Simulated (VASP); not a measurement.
Geometry relaxation of WC (part 2 of 3)

The same run, continued: WC (P-6m2, 2 atoms in the cell); Kohn-Sham DFT of a periodic cell, PBE, VASP PAW PBE potentials, recommended, no spin polarisation (VASP 6.6.1); cutoff 250 eV, 18×18×14 k-mesh, Gaussian smearing of 0.1 eV. The structure derives from an entry of the Crystallography Open Database.

Geometry of the input (Å; fractional positions):
```
2.8836  -0.0000  0.0000
-1.4418  2.4972  0.0000
-0.0000  0.0000  2.8198
W  0.0000  0.0000  0.0000
C  0.6667  0.3333  0.5000
```

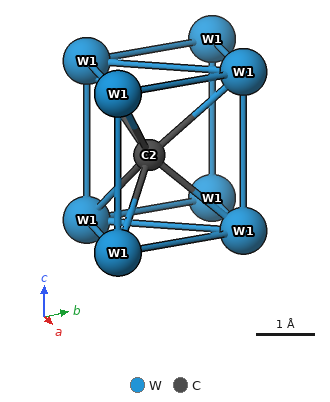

Figure 1. The geometry at step 2, counting from 0 (ball-and-stick view of the cell of the calculation, seen slightly off an axis; atoms are numbered from 1 in the order of the input).

## Parts of OUTCAR, continued
```
------------------------ aborting loop because EDIFF is reached ----------------------------------------

  FORCE on cell =-STRESS in cart. coord.  units (eV):
  Direction    XX          YY          ZZ          XY          YZ          ZX
  --------------------------------------------------------------------------------------
  -------------------------------------------------------------------------------------
  Total        0.3042164      0.3042164      0.3430114     -0.0000000      0.0000000      0.0000000
  in kB       24.1704589     24.1704590     27.2527820     -0.0000000      0.0000000      0.0000000
  external PRESSURE =      25.1979000 kB  Pullay stress =       0.0000000 kB

 VOLUME and BASIS-vectors are now :
 -----------------------------------------------------------------------------
  energy-cutoff  :      250.00
  volume of cell :       20.17
      direct lattice vectors                 reciprocal lattice vectors
     2.876652920  0.000000000  0.000000000     0.347626227  0.200702095  0.000000000
    -1.438326460  2.491254510  0.000000000     0.000000000  0.401404190  0.000000000
     0.000000000 -0.000000000  2.813861927     0.000000000 -0.000000000  0.355383464

 POSITION                                       TOTAL-FORCE (eV/Angst)
 -----------------------------------------------------------------------------------
      0.00000      0.00000      0.00000         0.000000     -0.000000      0.000000
      1.43833      0.83042      1.40693        -0.000000      0.000000     -0.000000
 -----------------------------------------------------------------------------------
    total drift:                               -0.000002      0.000001      0.000000

  FREE ENERGIE OF THE ION-ELECTRON SYSTEM (eV)
  ---------------------------------------------------
  free  energy   TOTEN  =       -22.4599004473 eV

  energy  without entropy=      -22.4587184980  energy(sigma->0) =      -22.45930947

--------------------------------------- Ionic step        3  -------------------------------------------

 number of electron      18.0000022 magnetization

------------------------ aborting loop because EDIFF is reached ----------------------------------------

  FORCE on cell =-STRESS in cart. coord.  units (eV):
  Direction    XX          YY          ZZ          XY          YZ          ZX
  --------------------------------------------------------------------------------------
  -------------------------------------------------------------------------------------
  Total       -0.0048306     -0.0048306      0.0136711      0.0000000     -0.0000000      0.0000000
  in kB       -0.3817805     -0.3817805      1.0804852      0.0000000     -0.0000000      0.0000000
  external PRESSURE =       0.1056414 kB  Pullay stress =       0.0000000 kB

 VOLUME and BASIS-vectors are now :
 -----------------------------------------------------------------------------
  energy-cutoff  :      250.00
  volume of cell :       20.27
      direct lattice vectors                 reciprocal lattice vectors
     2.881928107  0.000000000  0.000000000     0.346989919  0.200334723  0.000000000
    -1.440964053  2.495822956  0.000000000     0.000000000  0.400669446  0.000000000
     0.000000000 -0.000000000  2.818381864     0.000000000 -0.000000000  0.354813524

 POSITION                                       TOTAL-FORCE (eV/Angst)
 -----------------------------------------------------------------------------------
      0.00000      0.00000      0.00000         0.000000     -0.000000      0.000000
      1.44096      0.83194      1.40919        -0.000000      0.000000     -0.000000
 -----------------------------------------------------------------------------------
    total drift:                               -0.000002      0.000001      0.000000

  FREE ENERGIE OF THE ION-ELECTRON SYSTEM (eV)
  ---------------------------------------------------
  free  energy   TOTEN  =       -22.4607290162 eV

  energy  without entropy=      -22.4595252123  energy(sigma->0) =      -22.46012711

--------------------------------------- Ionic step        4  -------------------------------------------

 number of electron      18.0000022 magnetization

------------------------ aborting loop because EDIFF is reached ----------------------------------------

  FORCE on cell =-STRESS in cart. coord.  units (eV):
  Direction    XX          YY          ZZ          XY          YZ          ZX
  --------------------------------------------------------------------------------------
  -------------------------------------------------------------------------------------
  Total       -0.0040217     -0.0040217      0.0136449      0.0000000      0.0000000     -0.0000000
  in kB       -0.3178400     -0.3178400      1.0783737      0.0000000      0.0000000     -0.0000000
  external PRESSURE =       0.1475645 kB  Pullay stress =       0.0000000 kB

 VOLUME and BASIS-vectors are now :
 -----------------------------------------------------------------------------
  energy-cutoff  :      250.00
  volume of cell :       20.27
      direct lattice vectors                 reciprocal lattice vectors
     2.881960583  0.000000000  0.000000000     0.346986009  0.200332465  0.000000000
    -1.440980291  2.495851081  0.000000000     0.000000000  0.400664931  0.000000000
     0.000000000 -0.000000000  2.818409690     0.000000000 -0.000000000  0.354810021

 POSITION                                       TOTAL-FORCE (eV/Angst)
 -----------------------------------------------------------------------------------
      0.00000      0.00000      0.00000        -0.000000      0.000000      0.000000
      1.44098      0.83195      1.40920         0.000000     -0.000000      0.000000
 -----------------------------------------------------------------------------------
    total drift:                               -0.000002      0.000001      0.000000

  FREE ENERGIE OF THE ION-ELECTRON SYSTEM (eV)
  ---------------------------------------------------
  free  energy   TOTEN  =       -22.4607291628 eV

  energy  without entropy=      -22.4595253131  energy(sigma->0) =      -22.46012724

--------------------------------------- Ionic step        5  -------------------------------------------

 number of electron      18.0000022 magnetization

------------------------ aborting loop because EDIFF is reached ----------------------------------------

  FORCE on cell =-STRESS in cart. coord.  units (eV):
  Direction    XX          YY          ZZ          XY          YZ          ZX
  --------------------------------------------------------------------------------------
  -------------------------------------------------------------------------------------
  Total       -0.0528372     -0.0528372     -0.0377393      0.0000000      0.0000000      0.0000000
  in kB       -4.1724819     -4.1724819     -2.9802213      0.0000000      0.0000000      0.0000000
  external PRESSURE =      -3.7750617 kB  Pullay stress =       0.0000000 kB

 VOLUME and BASIS-vectors are now :
 -----------------------------------------------------------------------------
  energy-cutoff  :      250.00
  volume of cell :       20.29
      direct lattice vectors                 reciprocal lattice vectors
     2.882756235  0.000000000  0.000000000     0.346890239  0.200277173  0.000000000
    -1.441378117  2.496540136  0.000000000     0.000000000  0.400554345  0.000000000
     0.000000000 -0.000000000  2.819091428     0.000000000 -0.000000000  0.354724217

 POSITION                                       TOTAL-FORCE (eV/Angst)
 -----------------------------------------------------------------------------------
      0.00000      0.00000      0.00000        -0.000000     -0.000000      0.000000
      1.44138      0.83218      1.40955         0.000000      0.000000      0.000000
 -----------------------------------------------------------------------------------
    total drift:                               -0.000002      0.000001      0.000000

  FREE ENERGIE OF THE ION-ELECTRON SYSTEM (eV)
  ---------------------------------------------------
  free  energy   TOTEN  =       -22.4607084289 eV

  energy  without entropy=      -22.4595011927  energy(sigma->0) =      -22.46010481

--------------------------------------- Ionic step        6  -------------------------------------------

 number of electron      18.0000022 magnetization

------------------------ aborting loop because EDIFF is reached ----------------------------------------

  FORCE on cell =-STRESS in cart. coord.  units (eV):
  Direction    XX          YY          ZZ          XY          YZ          ZX
  --------------------------------------------------------------------------------------
  -------------------------------------------------------------------------------------
  Total       -0.0090716     -0.0090716      0.0093584      0.0000000     -0.0000000      0.0000000
  in kB       -0.7169203     -0.7169203      0.7395863      0.0000000     -0.0000000      0.0000000
  external PRESSURE =      -0.2314181 kB  Pullay stress =       0.0000000 kB

 VOLUME and BASIS-vectors are now :
 -----------------------------------------------------------------------------
  energy-cutoff  :      250.00
  volume of cell :       20.27
      direct lattice vectors                 reciprocal lattice vectors
     2.881992409  0.000000000  0.000000000     0.346982177  0.200330253  0.000000000
    -1.440996204  2.495878643  0.000000000     0.000000000  0.400660506  0.000000000
     0.000000000 -0.000000000  2.818436959     0.000000000 -0.000000000  0.354806588

 POSITION                                       TOTAL-FORCE (eV/Angst)
 -----------------------------------------------------------------------------------
      0.00000      0.00000      0.00000         0.000000     -0.000000      0.000000
      1.44100      0.83196      1.40922        -0.000000      0.000000      0.000000
 -----------------------------------------------------------------------------------
    total drift:                               -0.000002      0.000001      0.000000

  FREE ENERGIE OF THE ION-ELECTRON SYSTEM (eV)
  ---------------------------------------------------
  free  energy   TOTEN  =       -22.4607289257 eV

  energy  without entropy=      -22.4595248458  energy(sigma->0) =      -22.46012689

--------------------------------------- Ionic step        7  -------------------------------------------

 number of electron      18.0000022 magnetization

------------------------ aborting loop because EDIFF is reached ----------------------------------------

  FORCE on cell =-STRESS in cart. coord.  units (eV):
  Direction    XX          YY          ZZ          XY          YZ          ZX
  --------------------------------------------------------------------------------------
  -------------------------------------------------------------------------------------
  Total        0.0035703      0.0035703     -0.0172261     -0.0000000      0.0000000      0.0000000
  in kB        0.2821671      0.2821671     -1.3613905     -0.0000000      0.0000000      0.0000000
  external PRESSURE =      -0.2656854 kB  Pullay stress =       0.0000000 kB

 VOLUME and BASIS-vectors are now :
 -----------------------------------------------------------------------------
  energy-cutoff  :      250.00
  volume of cell :       20.27
      direct lattice vectors                 reciprocal lattice vectors
     2.881616505  0.000000000  0.000000000     0.347027440  0.200356386  0.000000000
    -1.440808252  2.495553101  0.000000000     0.000000000  0.400712772  0.000000000
     0.000000000 -0.000000000  2.819109335     0.000000000 -0.000000000  0.354721964

 POSITION                                       TOTAL-FORCE (eV/Angst)
 -----------------------------------------------------------------------------------
     -1.44081      2.49555      0.00000        -0.000000      0.000000      0.000000
      1.44081      0.83185      1.40955         0.000000     -0.000000      0.000000
 -----------------------------------------------------------------------------------
    total drift:                               -0.000002      0.000001      0.000000

  FREE ENERGIE OF THE ION-ELECTRON SYSTEM (eV)
  ---------------------------------------------------
  free  energy   TOTEN  =       -22.4607286146 eV

  energy  without entropy=      -22.4595267564  energy(sigma->0) =      -22.46012769

--------------------------------------- Ionic step        8  -------------------------------------------

 number of electron      18.0000022 magnetization

 Free energy of the ion-electron system (eV)
  ---------------------------------------------------
  ext. energy  EPLUGINS =         0.00000000
  ---------------------------------------------------
  free energy    TOTEN  =       -22.46073014 eV

  energy without entropy =      -22.45952709  energy(sigma->0) =      -22.46012862

 E-fermi :  11.4618     XC(G=0): -13.9361

 val. band max:       11.4201451259   @ k =   0.4444   0.0000   0.4286
 cond. band min:      11.4890767032   @ k =   0.3333   0.2222   0.0000
 fundamental gap:      0.0689315773
 Fermi energy:        11.4618246932

 k-point     1 :       0.0000    0.0000    0.0000
  band No.  band energies     occupation
      1     -62.4568      2.00000
      2     -26.4625      2.00000
      3     -26.3468      2.00000
      4     -26.3468      2.00000
      5      -3.3007      2.00000
      6       7.0002      2.00000
      7       8.0140      2.00000
      8       8.0140      2.00000
      9      11.5115      0.48231
     10      14.7978      0.00000
     11      14.7978      0.00000
     12      17.2399      0.00000
     13      17.2399      0.00000

 k-point     2 :       0.0556    0.0000    0.0000
  band No.  band energies     occupation
      1     -62.4545      2.00000
      2     -26.4586      2.00000
      3     -26.3750      2.00000
      4     -26.3532      2.00000
      5      -3.2164      2.00000
      6       7.0341      2.00000
      7       7.8992      2.00000
      8       8.0944      2.00000
      9      11.2611      1.99547
     10      14.7666      0.00000
     11      15.0910      0.00000
     12      17.0829      0.00000
     13      17.1846      0.00000

 k-point     3 :       0.1111    0.0000    0.0000
  band No.  band energies     occupation
      1     -62.4479      2.00000
      2     -26.4559      2.00000
      3     -26.4474      2.00000
      4     -26.3713      2.00000
      5      -2.9708      2.00000
      6       7.0212      2.00000
      7       7.6972      2.00000
      8       8.3311      2.00000
      9      10.7043      2.00000
     10      14.6777      0.00000
     11      15.7738      0.00000
     12      16.6513      0.00000
     13      17.0317      0.00000

 k-point     4 :       0.1667   -0.0000    0.0000
  band No.  band energies     occupation
      1     -62.4391      2.00000
      2     -26.5791      2.00000
      3     -26.4311      2.00000
      4     -26.3993      2.00000
      5      -2.5842      2.00000
      6       6.6457      2.00000
      7       7.7765      2.00000
      8       8.6948      2.00000
      9      10.0151      2.00000
     10      14.5450      0.00000
     11      16.0217      0.00000
     12      16.5472      0.00000
     13      16.8037      0.00000

 k-point     5 :       0.2222    0.0000    0.0000
  band No.  band energies     occupation
      1     -62.4277      2.00000
      2     -26.7271      2.00000
      3     -26.4327      2.00000
      4     -26.4111      2.00000
      5      -2.0874      2.00000
      6       6.0881      2.00000
      7       8.0195      2.00000
      8       9.1903      2.00000
      9       9.3582      2.00000
     10      14.3884      0.00000
     11      15.4658      0.00000
     12      16.6097      0.00000
     13      17.2609      0.00000

 [... the levels of 18 k-points are left out ...]

 k-point    24 :       0.3889    0.1111    0.0000
  band No.  band energies     occupation
      1     -62.3893      2.00000
      2     -27.1823      2.00000
      3     -26.6144      2.00000
      4     -26.3384      2.00000
      5       0.1411      2.00000
      6       4.4394      2.00000
      7       7.7447      2.00000
      8       7.8045      2.00000
      9      10.9883      2.00000
     10      13.3173      0.00000
     11      15.1383      0.00000
     12      16.4574      0.00000
     13      19.2482      0.00000

 [... further k-points ...]

------------------------ aborting loop because EDIFF is reached ----------------------------------------

  FORCE on cell =-STRESS in cart. coord.  units (eV):
  Direction    XX          YY          ZZ          XY          YZ          ZX
  --------------------------------------------------------------------------------------
  -------------------------------------------------------------------------------------
  Total       -0.0030380     -0.0030380     -0.0034173      0.0000000     -0.0000000     -0.0000000
  in kB       -0.2400921     -0.2400921     -0.2700652      0.0000000     -0.0000000     -0.0000000
  external PRESSURE =      -0.2500831 kB  Pullay stress =       0.0000000 kB

 VOLUME and BASIS-vectors are now :
 -----------------------------------------------------------------------------
  energy-cutoff  :      250.00
  volume of cell :       20.27
      direct lattice vectors                 reciprocal lattice vectors
     2.881813072  0.000000000  0.000000000     0.347003770  0.200342720  0.000000000
    -1.440906536  2.495723333  0.000000000     0.000000000  0.400685439  0.000000000
     0.000000000 -0.000000000  2.818757738     0.000000000 -0.000000000  0.354766210

 POSITION                                       TOTAL-FORCE (eV/Angst)
 -----------------------------------------------------------------------------------
      0.00000     -0.00000      0.00000        -0.000000      0.000000     -0.000000
      1.44091      0.83191      1.40938         0.000000     -0.000000      0.000000
 -----------------------------------------------------------------------------------
    total drift:                               -0.000002      0.000001      0.000000

  FREE ENERGIE OF THE ION-ELECTRON SYSTEM (eV)
  ---------------------------------------------------
  free  energy   TOTEN  =       -22.4607301440 eV

  energy  without entropy=      -22.4595270943  energy(sigma->0) =      -22.46012862

 reached required accuracy - stopping structural energy minimisation
```

## CONTCAR
```
WC
   1.00000000000000
     2.8818130716806079    0.0000000000000000    0.0000000000000000
    -1.4409065358403039    2.4957233328539941    0.0000000000000000
     0.0000000000000000   -0.0000000000000000    2.8187577376162087
  W               C
     1     1
Direct
     0.0000000000000000    0.0000000000000000    0.0000000000000000
     0.6666666699999979    0.3333333300000021    0.5000000000000000

  0.00000000E+00  0.00000000E+00  0.00000000E+00
  0.00000000E+00  0.00000000E+00  0.00000000E+00
```

## Trajectory as extended XYZ (Å, eV, eV/Å), 8 frames, from step=0 to step=7
```
2
Lattice="2.8836 0.0000 0.0000 -1.4418 2.4972 0.0000 0.0000 0.0000 2.8198" Properties=species:S:1:pos:R:3:forces:R:3 step=0 energy=-22.46065
W     0.0000    0.0000    0.0000    0.0000   0.0000   0.0000
C     1.4418    0.8324    1.4099    0.0000   0.0000   0.0000
2
Lattice="2.8767 0.0000 0.0000 -1.4383 2.4913 0.0000 0.0000 -0.0000 2.8139" Properties=species:S:1:pos:R:3:forces:R:3 step=1 energy=-22.45990
W     0.0000    0.0000    0.0000    0.0000   0.0000   0.0000
C     1.4383    0.8304    1.4069    0.0000   0.0000   0.0000
2
Lattice="2.8819 0.0000 0.0000 -1.4410 2.4958 0.0000 0.0000 -0.0000 2.8184" Properties=species:S:1:pos:R:3:forces:R:3 step=2 energy=-22.46073
W     0.0000    0.0000    0.0000    0.0000   0.0000   0.0000
C     1.4410    0.8319    1.4092    0.0000   0.0000   0.0000
2
Lattice="2.8820 0.0000 0.0000 -1.4410 2.4959 0.0000 0.0000 -0.0000 2.8184" Properties=species:S:1:pos:R:3:forces:R:3 step=3 energy=-22.46073
W     0.0000    0.0000    0.0000    0.0000   0.0000   0.0000
C     1.4410    0.8319    1.4092    0.0000   0.0000   0.0000
```

(Continued in part 3 of 3.)

Timing: the PBE cell relaxation behind this (2 atoms in its input) took 64 s (wall time) on one MPI rank of Intel Xeon Platinum 8488C (Sapphire Rapids). Launch command: `mpirun -np 1 vasp_std > vasp.out`. The host was shared with other jobs.

A second look at the settings:

There is a fault in the input of the VASP run above. ENCUT = 250 eV lies below the default cutoff (ENMAX) of the C potential. An incomplete basis shows most in the stress, where it acts as a false pressure (Pulay stress), and so also in a relaxed cell. The usual choice for stresses is about 1.3 times the largest ENMAX.

So the calculation was run again with this line in the INCAR, and nothing else changed:

```
ENCUT = 520
```

|  | first run | second run |
| --- | --- | --- |
| relaxed volume per atom (Å³) | 10.14 | 10.55 |
| relaxed length of the first cell vector (Å) | 2.882 | 2.924 |
| relaxed length of the third cell vector (Å) | 2.819 | 2.850 |

With the change the relaxed volume per atom grows by 0.41 Å³ (4.0 %). As far as this setting goes, the second run's values are the better ones. The other settings and the input cell are as before, and weren't tested.

Both runs used VASP 6.6.1, the later one in a build with local bug fixes that don't change this comparison. The second took 173 s on one core of an Intel Xeon Platinum 8259CL, on a shared host.
